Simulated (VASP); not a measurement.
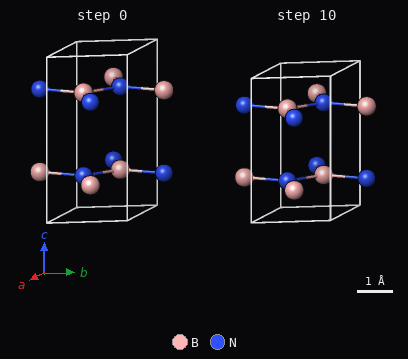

The structure of crystalline BN (set up in P6_3/mmc) before (left) and after (right) a relaxation, at one scale.

A ball-and-stick model of the cell of the calculation, seen slightly off an axis.

The run lets cell and atoms move.

All numbers below come from VASP, Kohn-Sham DFT of a periodic cell, PBE with D3(BJ), VASP PAW PBE potentials, recommended.

Input
```
ALGO = Fast
EDIFF = 1E-7
EDIFFG = -0.002
ENCUT = 200
GGA = PE
IBRION = 2
ISIF = 3
ISMEAR = 0
IVDW = 12
KPAR = 4
LASPH = T
LCHARG = F
LREAL = F
LWAVE = F
NELM = 80
NSW = 80
PREC = Accurate
SIGMA = 0.02
```

Command:
```bash
cat potpaw_PBE.64/B/POTCAR potpaw_PBE.64/N/POTCAR > POTCAR
mpirun -np 4 vasp_std > vasp.out
```

**Describe what moved and what it gained.**

Over 10 geometry steps the energy falls by 338 meV per atom. All forces vanish by symmetry, so only the cell relaxes. Pressure: −77.20 GPa at the start and 0.01 GPa at the end. The atoms keep their places relative to the cell (all moves are under 0.005 Å). The drawn cell changes as follows: a = b 2.374 → 2.336 Å (−1.6 %), c 4.942 → 4.301 Å (−13.0 %); the volume changes by −15.7 %. Some distances before and after: B–N 2.471 → 2.150 Å, B–N 1.370 → 1.349 Å. The space group stays P6_3/mmc (No. 194). At step 1 the optimiser overshot: the energy rose above the start, and later steps came back. The volume changes by over a tenth within one run on a fixed set of plane waves, so the end point should be relaxed again from the new cell.

The PBE+D3(BJ) cell relaxation behind this (4 atoms in its input) took 16 s of wall time on 4 MPI ranks of Intel Xeon Platinum 8259CL (Skylake/Cascade Lake). The host was shared with other jobs.

Checking the settings:

A setting needs another look in the VASP run above. ENCUT = 200 eV lies below the default cutoff (ENMAX) of the N potential. An incomplete basis shows most in the stress, where it acts as a false pressure (Pulay stress), and so also in a relaxed cell. The usual choice for stresses is about 1.3 times the largest ENMAX.

So the calculation was run again with this line in the INCAR, and nothing else changed:

```
ENCUT = 520
```

|  | first run | second run |
| --- | --- | --- |
| relaxed volume per atom (Å³) | 5.08 | 8.01 |
| relaxed length of the first cell vector (Å) | 2.336 | 2.504 |
| relaxed length of the third cell vector (Å) | 4.301 | 5.901 |
| gap on the k mesh (eV) | 3.62 | 4.11 |

With the change the relaxed volume per atom grows by 2.93 Å³ (58 %) and the gap rises by 0.49 eV. As far as this setting goes, the second run's values are the better ones. But the second run ends far from its input cell, whose plane waves it kept, so it should be relaxed again from there. The other settings and the input cell are as before, and weren't tested. The table's cell vectors are those of the input file, which needn't be the axes named or drawn above.

Both runs used VASP 6.6.1, the later one in a build with local bug fixes that don't change this comparison. The second took 119 s on one core of an Intel Xeon 6975P-C, on a shared host.
